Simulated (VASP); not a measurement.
## Geometry relaxation, with input and output: InSb (part 2 of 2)

The same run, continued: InSb (F-43m, 2 atoms in the cell); Kohn-Sham DFT of a periodic cell, PBE, VASP PAW PBE potentials, recommended, no spin polarisation (VASP 6.6.1); cutoff 200 eV, 8×8×8 k-mesh, Gaussian smearing of 0.02 eV. The structure derives from an entry of the Crystallography Open Database.

Geometry of the input (Å; fractional positions):
```
0.0000  3.1875  3.1875
3.1875  -0.0000  3.1875
3.1875  3.1875  0.0000
In -0.0000  1.0000  1.0000
Sb 0.2500  0.2500  0.2500
```

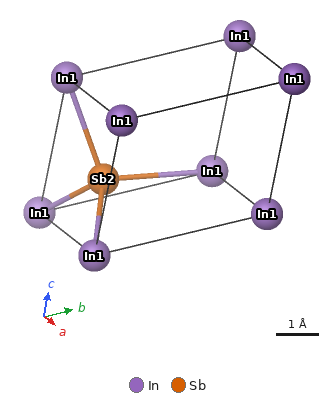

Fig. 1: The geometry at step 2, counting from 0 (ball-and-stick view of the cell of the calculation, seen slightly off an axis; atoms are numbered from 1 in the order of the input).

Parts of OUTCAR, continued:
```
   k-points           NKPTS =     29   k-points in BZ     NKDIM =     29   number of bands    NBANDS=     13
   number of dos      NEDOS =    301   number of ions     NIONS =      2
   total plane-waves  NPLWV =  13824
   dimension x,y,z NGX =    24 NGY =   24 NGZ =   24
   dimension x,y,z NGXF=    48 NGYF=   48 NGZF=   48
   ions per type =               1   1
   NGX,Y,Z   is equivalent  to a cutoff of   8.85,  8.85,  8.85 a.u.
   NGXF,Y,Z  is equivalent  to a cutoff of  17.70, 17.70, 17.70 a.u.
 SYSTEM =  unknown system
   PREC   = accura    normal or accurate (medium, high low for compatibility)
   ISTART =      0    job   : 0-new  1-cont  2-samecut
   ICHARG =      2    charge: 1-file 2-atom 10-const
   ISPIN  =      1    spin polarized calculation?
   LNONCOLLINEAR =      F non collinear calculations
   LSORBIT =      F    spin-orbit coupling
   LASPH  =      T    aspherical Exc in radial PAW
   ENCUT  =  200.0 eV  14.70 Ry    3.83 a.u.   5.20  5.20  5.20*2*pi/ulx,y,z
   NELM   =     60;   NELMIN=  2; NELMDL= -5     # of ELM steps
   EDIFF  = 0.1E-06   stopping-criterion for ELM
   LREAL  =      F    real-space projection
   EDIFFG = -.2E-02   stopping-criterion for IOM
   NSW    =     80    number of steps for IOM
   IBRION =      2    ionic relax: 0-MD 1-quasi-New 2-CG
   NFREE  =      1    steps in history (QN), initial steepest desc. (CG)
   ISIF   =      3    stress and relaxation
   ISYM   =      2    0-nonsym 1-usesym 2-fastsym
   POTIM  = 0.5000    time-step for ionic-motion
   TEBEG  =    0.0;   TEEND  =   0.0 temperature during run
   PSTRESS=    0.0 pullay stress
   NELECT =      18.0000    total number of electrons
   NUPDOWN=      -1.0000    fix difference up-down
   EMIN   =  10.00;   EMAX   =-10.00  energy-range for DOS
   EFERMI =   0.00;   METHOD = LEGACY
   ISMEAR =     0;   SIGMA  =   0.02  broadening in eV -4-tet -1-fermi 0-gaus
   EFERMI_NEDOS =   21; number of points for ismear=-14 and -15
   IALGO  =     68    algorithm
   IMIX   =      4    mixing-type and parameters
     AMIX     =   0.40;   BMIX     =  1.00
     AMIX_MAG =   1.60;   BMIX_MAG =  1.00
  volume/ion in A,a.u.               =      32.38       218.54
  Fermi-wavevector in a.u.,A,eV,Ry     =   1.068341  2.018872 15.529048  1.141353
  Thomas-Fermi vector in A             =   2.203986
   LORBIT       =      0    0 simple, 1 ext, 2 COOP (PROOUT), +10 PAW based schemes
   GGA     = PE    functional components
   LHFCALC =     F    Hartree Fock is set to
   AEXX    =    0.0000 exact exchange contribution
   IVDW    =     0    specifies the selected vdW correction
   LEPSILON=     F    determine dielectric tensor
   LRPA    =     F    only Hartree local field effects (RPA)
 conjugate gradient relaxation of ions
 non-spin polarized calculation
 RMM-DIIS sequential band-by-band and
 Gauss-broadening in eV      SIGMA  =   0.02
  energy-cutoff  :      200.00
  volume of cell :       64.77
 maximum number of plane-waves:       444
 NGX is ok and might be reduce to    24
   NGX = 11   NGY = 11   NGZ = 11

--------------------------------------- Ionic step        1  -------------------------------------------

 number of electron      18.0000023 magnetization

 Free energy of the ion-electron system (eV)
  ---------------------------------------------------
  ext. energy  EPLUGINS =         0.00000000
  ---------------------------------------------------
  free energy    TOTEN  =        -6.68605029 eV

  energy without entropy =       -6.68604984  energy(sigma->0) =       -6.68605007

------------------------ aborting loop because EDIFF is reached ----------------------------------------

  FORCE on cell =-STRESS in cart. coord.  units (eV):
  Direction    XX          YY          ZZ          XY          YZ          ZX
  --------------------------------------------------------------------------------------
  -------------------------------------------------------------------------------------
  Total       -1.1819536     -1.1819536     -1.1819536      0.0000000     -0.0000000      0.0000000
  in kB      -29.2377458    -29.2377458    -29.2377458      0.0000000     -0.0000000      0.0000000
  external PRESSURE =     -29.2377458 kB  Pullay stress =       0.0000000 kB

 VOLUME and BASIS-vectors are now :
 -----------------------------------------------------------------------------
  energy-cutoff  :      200.00
  volume of cell :       64.77
      direct lattice vectors                 reciprocal lattice vectors
     0.000000000  3.187467106  3.187467106    -0.156864364  0.156864364  0.156864364
     3.187467106  0.000000000  3.187467106     0.156864364 -0.156864364  0.156864364
     3.187467106  3.187467106  0.000000000     0.156864364  0.156864364 -0.156864364

 POSITION                                       TOTAL-FORCE (eV/Angst)
 -----------------------------------------------------------------------------------
      0.00000      0.00000      0.00000        -0.000000     -0.000000     -0.000000
      1.59373      1.59373      1.59373         0.000000      0.000000      0.000000
 -----------------------------------------------------------------------------------
    total drift:                                0.000000      0.000000     -0.000000

  FREE ENERGIE OF THE ION-ELECTRON SYSTEM (eV)
  ---------------------------------------------------
  free  energy   TOTEN  =        -6.6860502942 eV

  energy  without entropy=       -6.6860498429  energy(sigma->0) =       -6.68605007

--------------------------------------- Ionic step        2  -------------------------------------------

 number of electron      17.9999993 magnetization

------------------------ aborting loop because EDIFF is reached ----------------------------------------

  FORCE on cell =-STRESS in cart. coord.  units (eV):
  Direction    XX          YY          ZZ          XY          YZ          ZX
  --------------------------------------------------------------------------------------
  -------------------------------------------------------------------------------------
  Total        2.9116783      2.9116783      2.9116783     -0.0000000      0.0000000      0.0000000
  in kB       78.5547105     78.5547105     78.5547105     -0.0000000      0.0000000      0.0000000
  external PRESSURE =      78.5547105 kB  Pullay stress =       0.0000000 kB

 VOLUME and BASIS-vectors are now :
 -----------------------------------------------------------------------------
  energy-cutoff  :      200.00
  volume of cell :       59.39
      direct lattice vectors                 reciprocal lattice vectors
    -0.000000000  3.096591495  3.096591495    -0.161467859  0.161467859  0.161467859
     3.096591495 -0.000000000  3.096591495     0.161467859 -0.161467859  0.161467859
     3.096591495  3.096591495  0.000000000     0.161467859  0.161467859 -0.161467859

 POSITION                                       TOTAL-FORCE (eV/Angst)
 -----------------------------------------------------------------------------------
      6.19318      3.09659      3.09659        -0.000000     -0.000000     -0.000000
      1.54830      1.54830      1.54830         0.000000      0.000000      0.000000
 -----------------------------------------------------------------------------------
    total drift:                               -0.000001     -0.000001     -0.000001

  FREE ENERGIE OF THE ION-ELECTRON SYSTEM (eV)
  ---------------------------------------------------
  free  energy   TOTEN  =        -6.6076092103 eV

  energy  without entropy=       -6.6076092103  energy(sigma->0) =       -6.60760921

--------------------------------------- Ionic step        3  -------------------------------------------

 number of electron      18.0000051 magnetization

------------------------ aborting loop because EDIFF is reached ----------------------------------------

  FORCE on cell =-STRESS in cart. coord.  units (eV):
  Direction    XX          YY          ZZ          XY          YZ          ZX
  --------------------------------------------------------------------------------------
  -------------------------------------------------------------------------------------
  Total       -0.0240399     -0.0240399     -0.0240399      0.0000000      0.0000000      0.0000000
  in kB       -0.6088025     -0.6088025     -0.6088025      0.0000000      0.0000000      0.0000000
  external PRESSURE =      -0.6088025 kB  Pullay stress =       0.0000000 kB

 VOLUME and BASIS-vectors are now :
 -----------------------------------------------------------------------------
  energy-cutoff  :      200.00
  volume of cell :       63.27
      direct lattice vectors                 reciprocal lattice vectors
    -0.000000000  3.162611378  3.162611378    -0.158097199  0.158097199  0.158097199
     3.162611378 -0.000000000  3.162611378     0.158097199 -0.158097199  0.158097199
     3.162611378  3.162611378  0.000000000     0.158097199  0.158097199 -0.158097199

 POSITION                                       TOTAL-FORCE (eV/Angst)
 -----------------------------------------------------------------------------------
     -0.00000      0.00000      0.00000         0.000000      0.000000      0.000000
      1.58131      1.58131      1.58131        -0.000000     -0.000000     -0.000000
 -----------------------------------------------------------------------------------
    total drift:                                0.000000      0.000000     -0.000000

  FREE ENERGIE OF THE ION-ELECTRON SYSTEM (eV)
  ---------------------------------------------------
  free  energy   TOTEN  =        -6.7001446674 eV

  energy  without entropy=       -6.7001446674  energy(sigma->0) =       -6.70014467

--------------------------------------- Ionic step        4  -------------------------------------------

 number of electron      18.0000051 magnetization

 Free energy of the ion-electron system (eV)
  ---------------------------------------------------
  ext. energy  EPLUGINS =         0.00000000
  ---------------------------------------------------
  free energy    TOTEN  =        -6.70014975 eV

  energy without entropy =       -6.70014975  energy(sigma->0) =       -6.70014975

 E-fermi :   6.0224     XC(G=0):  -8.9991

 val. band max:        5.9116020788   @ k =   0.0000   0.0000   0.0000
 cond. band min:       6.1456721062   @ k =   0.0000   0.0000   0.0000
 fundamental gap:      0.2340700274
 Fermi energy:         6.0224042277

 k-point     1 :       0.0000    0.0000    0.0000
  band No.  band energies     occupation
      1      -8.9195      2.00000
      2      -8.9195      2.00000
      3      -8.9195      2.00000
      4      -8.8240      2.00000
      5      -8.8240      2.00000
      6      -5.2944      2.00000
      7       5.9116      2.00000
      8       5.9116      2.00000
      9       5.9116      2.00000
     10       6.1457      0.00000
     11       8.8564      0.00000
     12       8.8564      0.00000
     13       8.8564      0.00000

 k-point     2 :       0.1250    0.0000    0.0000
  band No.  band energies     occupation
      1      -8.9335      2.00000
      2      -8.9108      2.00000
      3      -8.9108      2.00000
      4      -8.8216      2.00000
      5      -8.8215      2.00000
      6      -5.1371      2.00000
      7       4.0915      2.00000
      8       5.6738      2.00000
      9       5.6738      2.00000
     10       7.0846      0.00000
     11       9.1746      0.00000
     12       9.1746      0.00000
     13       9.3406      0.00000

 k-point     3 :       0.2500    0.0000    0.0000
  band No.  band energies     occupation
      1      -8.9597      2.00000
      2      -8.9065      2.00000
      3      -8.9065      2.00000
      4      -8.8160      2.00000
      5      -8.8160      2.00000
      6      -4.6927      2.00000
      7       2.1582      2.00000
      8       5.2393      2.00000
      9       5.2393      2.00000
     10       6.9339      0.00000
     11       9.6471      0.00000
     12       9.6471      0.00000
     13      10.9012      0.00000

 k-point     4 :       0.3750    0.0000    0.0000
  band No.  band energies     occupation
      1      -8.9857      2.00000
      2      -8.9091      2.00000
      3      -8.9091      2.00000
      4      -8.8237      2.00000
      5      -8.8237      2.00000
      6      -4.0877      2.00000
      7       0.6025      2.00000
      8       4.9077      2.00000
      9       4.9077      2.00000
     10       6.6735      0.00000
     11       9.7536      0.00000
     12       9.7536      0.00000
     13      12.0372      0.00000

 k-point     5 :       0.5000    0.0000    0.0000
  band No.  band energies     occupation
      1      -8.9756      2.00000
      2      -8.9050      2.00000
      3      -8.9050      2.00000
      4      -8.8181      2.00000
      5      -8.8181      2.00000
      6      -3.7363      2.00000
      7      -0.0727      2.00000
      8       4.7890      2.00000
      9       4.7890      2.00000
     10       6.5771      0.00000
     11       9.7241      0.00000
     12       9.7241      0.00000
     13      11.9495      0.00000

 [... the levels of 18 k-points are left out ...]

 k-point    24 :      -0.3750    0.2500    0.1250
  band No.  band energies     occupation
      1      -9.0030      2.00000
      2      -8.9018      2.00000
      3      -8.8939      2.00000
      4      -8.8311      2.00000
      5      -8.8224      2.00000
      6      -3.4189      2.00000
      7       0.0072      2.00000
      8       2.9717      2.00000
      9       4.0809      2.00000
     10       8.3421      0.00000
     11       9.3075      0.00000
     12      11.1413      0.00000
     13      12.3069      0.00000

 [... further k-points ...]

------------------------ aborting loop because EDIFF is reached ----------------------------------------

  FORCE on cell =-STRESS in cart. coord.  units (eV):
  Direction    XX          YY          ZZ          XY          YZ          ZX
  --------------------------------------------------------------------------------------
  -------------------------------------------------------------------------------------
  Total        0.0028339      0.0028339      0.0028339      0.0000000      0.0000000      0.0000000
  in kB        0.0718052      0.0718052      0.0718052      0.0000000      0.0000000      0.0000000
  external PRESSURE =       0.0718052 kB  Pullay stress =       0.0000000 kB

 VOLUME and BASIS-vectors are now :
 -----------------------------------------------------------------------------
  energy-cutoff  :      200.00
  volume of cell :       63.23
      direct lattice vectors                 reciprocal lattice vectors
    -0.000000000  3.162070756  3.162070756    -0.158124229  0.158124229  0.158124229
     3.162070756 -0.000000000  3.162070756     0.158124229 -0.158124229  0.158124229
     3.162070756  3.162070756  0.000000000     0.158124229  0.158124229 -0.158124229

 POSITION                                       TOTAL-FORCE (eV/Angst)
 -----------------------------------------------------------------------------------
      6.32414      3.16207      3.16207         0.000000      0.000000      0.000000
      1.58104      1.58104      1.58104        -0.000000     -0.000000     -0.000000
 -----------------------------------------------------------------------------------
    total drift:                                0.000000      0.000000     -0.000000

  FREE ENERGIE OF THE ION-ELECTRON SYSTEM (eV)
  ---------------------------------------------------
  free  energy   TOTEN  =        -6.7001497482 eV

  energy  without entropy=       -6.7001497482  energy(sigma->0) =       -6.70014975

 reached required accuracy - stopping structural energy minimisation
```

CONTCAR:
```
InSb
   1.00000000000000
    -0.0000000000000000    3.1620707559416830    3.1620707559416830
     3.1620707559416830   -0.0000000000000000    3.1620707559416830
     3.1620707559416830    3.1620707559416830    0.0000000000000000
  In              Sb
     1     1
Direct
     0.0000000000000000    1.0000000000000000    1.0000000000000000
     0.2500000000000000    0.2500000000000000    0.2500000000000000

  0.00000000E+00  0.00000000E+00  0.00000000E+00
  0.00000000E+00  0.00000000E+00  0.00000000E+00
```

Trajectory as extended XYZ (Å, eV, eV/Å), 4 frames, from step=0 to step=3:
```
2
Lattice="0.0000 3.1875 3.1875 3.1875 0.0000 3.1875 3.1875 3.1875 0.0000" Properties=species:S:1:pos:R:3:forces:R:3 step=0 energy=-6.68605
In    0.0000    0.0000    0.0000    0.0000   0.0000   0.0000
Sb    1.5937    1.5937    1.5937    0.0000   0.0000   0.0000
2
Lattice="-0.0000 3.0966 3.0966 3.0966 -0.0000 3.0966 3.0966 3.0966 0.0000" Properties=species:S:1:pos:R:3:forces:R:3 step=1 energy=-6.60761
In    6.1932    3.0966    3.0966    0.0000   0.0000   0.0000
Sb    1.5483    1.5483    1.5483    0.0000   0.0000   0.0000
2
Lattice="-0.0000 3.1626 3.1626 3.1626 -0.0000 3.1626 3.1626 3.1626 0.0000" Properties=species:S:1:pos:R:3:forces:R:3 step=2 energy=-6.70014
In    0.0000    0.0000    0.0000    0.0000   0.0000   0.0000
Sb    1.5813    1.5813    1.5813    0.0000   0.0000   0.0000
2
Lattice="-0.0000 3.1621 3.1621 3.1621 -0.0000 3.1621 3.1621 3.1621 0.0000" Properties=species:S:1:pos:R:3:forces:R:3 step=3 energy=-6.70015
In    6.3241    3.1621    3.1621    0.0000   0.0000   0.0000
Sb    1.5810    1.5810    1.5810    0.0000   0.0000   0.0000
```

Timing: the PBE cell relaxation behind this (2 atoms in its input) took 59 s (wall time) on one MPI rank of AMD EPYC 7R13 (Zen 3). Command: `mpirun -np 1 vasp_std > vasp.out`. The host was shared, so the time is rough.

Checking the settings:

There is a fault in the input of the VASP run above. ENCUT = 200 eV lies below the default cutoff (ENMAX) of the In_d potential. An incomplete basis shows most in the stress, where it acts as a false pressure (Pulay stress), and so also in a relaxed cell. The usual choice for stresses is about 1.3 times the largest ENMAX.

So the calculation was run again with this line in the INCAR, all else as before:

```
ENCUT = 320
```

|  | first run | second run |
| --- | --- | --- |
| relaxed volume per atom (Å³) | 31.62 | 36.34 |
| relaxed length of the first cell vector (Å) | 4.472 | 4.684 |

With the change the relaxed volume per atom grows by 4.72 Å³ (15 %). As far as this setting goes, the second run's values are the better ones. But the second run ends far from its input cell, whose plane waves it kept, so it should be relaxed again from there. The other settings and the input cell are as before, and weren't tested.

Both runs used VASP 6.6.1, the later one in a build with local bug fixes that don't change this comparison. The second took 34 s on one core of an Intel Xeon 6975P-C, on a shared host.
